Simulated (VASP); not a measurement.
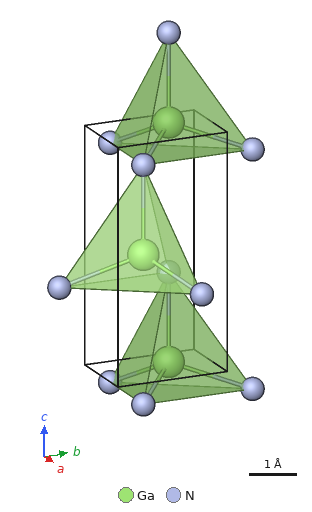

Starting structure of crystalline GaN (set up in P6_3mc). The picture is a polyhedral view of the cell of the calculation, seen slightly off an axis.

The run lets cell and atoms move.

Theory: VASP 6.6.1, Kohn-Sham DFT of a periodic cell, LDA, VASP PAW LDA potentials, recommended.

Input file:
```
PREC     = Accurate       # precision mode
ENCUT    = 350            # plane-wave cutoff, eV
EDIFF    = 1E-7           # SCF threshold, eV
ISMEAR   = 0              # smearing method
SIGMA    = 0.02           # smearing width, eV
LREAL    = False          # projectors in reciprocal space
LASPH    = True           # aspherical terms in the spheres
NELM     = 60             # most SCF steps
ALGO     = Fast           # electronic algorithm
ISIF     = 3              # what is computed and relaxed
LWAVE    = False          # write WAVECAR
LCHARG   = False          # write CHGCAR
IBRION   = 2              # ionic algorithm
NSW      = 80             # ionic steps
EDIFFG   = -0.002         # ionic threshold
```

Run as
```bash
cat potpaw_LDA.64/Ga_d/POTCAR potpaw_LDA.64/N/POTCAR > POTCAR
mpirun -np 1 vasp_std > vasp.out
```

The structure:
```
Ga N
1.0
     3.18000    0.00000    0.00000
    -1.59000    2.75396    0.00000
     0.00000    0.00000    5.16600
Ga N
2 2
Direct
  0.33333 0.66667 0.00000
  0.66667 0.33333 0.50000
  0.33333 0.66667 0.37500
  0.66667 0.33333 0.87500
```

Predict the outcome.

The energy falls by 96.2 meV per cell of the calculation in 11 geometry steps. The largest force component goes from 0.13 to 0.00033 eV/Å. Pressure: −12.45 GPa at the start and 0.00 GPa at the end. The atoms keep their places relative to the cell (all moves are under 0.005 Å). The volume changes by −5.2 %, with a = b 3.180 → 3.121 Å (−1.9 %), c 5.166 → 5.087 Å (−1.5 %). Some distances before and after: Ga–N 1.946 → 1.909 Å. The space group stays P6_3mc (No. 186). At step 1 the optimiser overshot: the energy rose above the start, and later steps came back. It ran on 1 thread of AMD EPYC 7R43 64-Core Processor (Zen 3), on a shared host.

Step by step:

```
step  E − E(0), meV/atom  largest force component, eV/Å  pressure, GPa  volume, Å³/atom
   0                0.00                         0.1281         -12.45           11.310
   1               30.37                         0.1937          23.09            9.932
   2              -24.02                         0.0339          -0.25           10.737
   3              -24.03                         0.0307           0.03           10.725
   4              -24.02                         0.0283           0.31           10.714
   5              -24.02                         0.0174          -0.38           10.742
   6              -24.05                         0.0064          -0.03           10.728
   7              -24.05                         0.0001           0.04           10.726
   8              -24.05                         0.0000           0.01           10.726
   9              -24.05                         0.0013           0.04           10.726
  10              -24.05                         0.0007          -0.08           10.729
  11              -24.05                         0.0003           0.00           10.727
```

After the run, drawn alike:

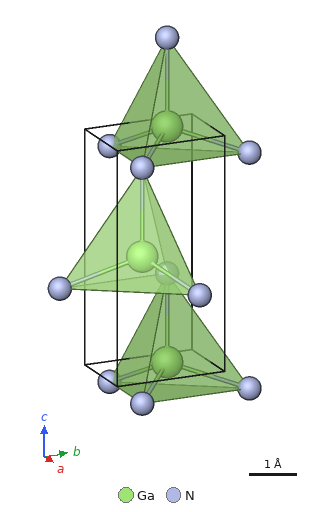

The LDA cell relaxation behind this (4 atoms in its input) needed 68 s of wall time on one MPI rank of AMD EPYC 7R43 (Zen 3). The machine was shared with other jobs, which can slow a run.

A closer look at the VASP input:

There is a fault in the input of the VASP run above. ENCUT = 350 eV lies below the default cutoff (ENMAX) of the N potential. An incomplete basis shows most in the stress, where it acts as a false pressure (Pulay stress), and so also in a relaxed cell. The usual choice for stresses is about 1.3 times the largest ENMAX.

The run was repeated with this line in the INCAR, all else as before:

```
ENCUT = 520
```

|  | first run | second run |
| --- | --- | --- |
| relaxed volume per atom (Å³) | 10.73 | 11.11 |
| relaxed length of the first cell vector (Å) | 3.121 | 3.158 |
| relaxed length of the third cell vector (Å) | 5.087 | 5.147 |
| gap on the k mesh (eV) | 2.32 | 2.11 |

With the change the relaxed volume per atom grows by 0.38 Å³ (3.5 %) and the gap falls by 0.21 eV. As far as this setting goes, the second run's values are the better ones. The other settings and the input cell are as before, and weren't tested. The table's cell vectors are those of the input file, which needn't be the axes named or drawn above.

Both runs used VASP 6.6.1, the later one in a build with local bug fixes that don't change this comparison. The second took 67 s on one core of an Intel Xeon Platinum 8259CL, on a shared host.
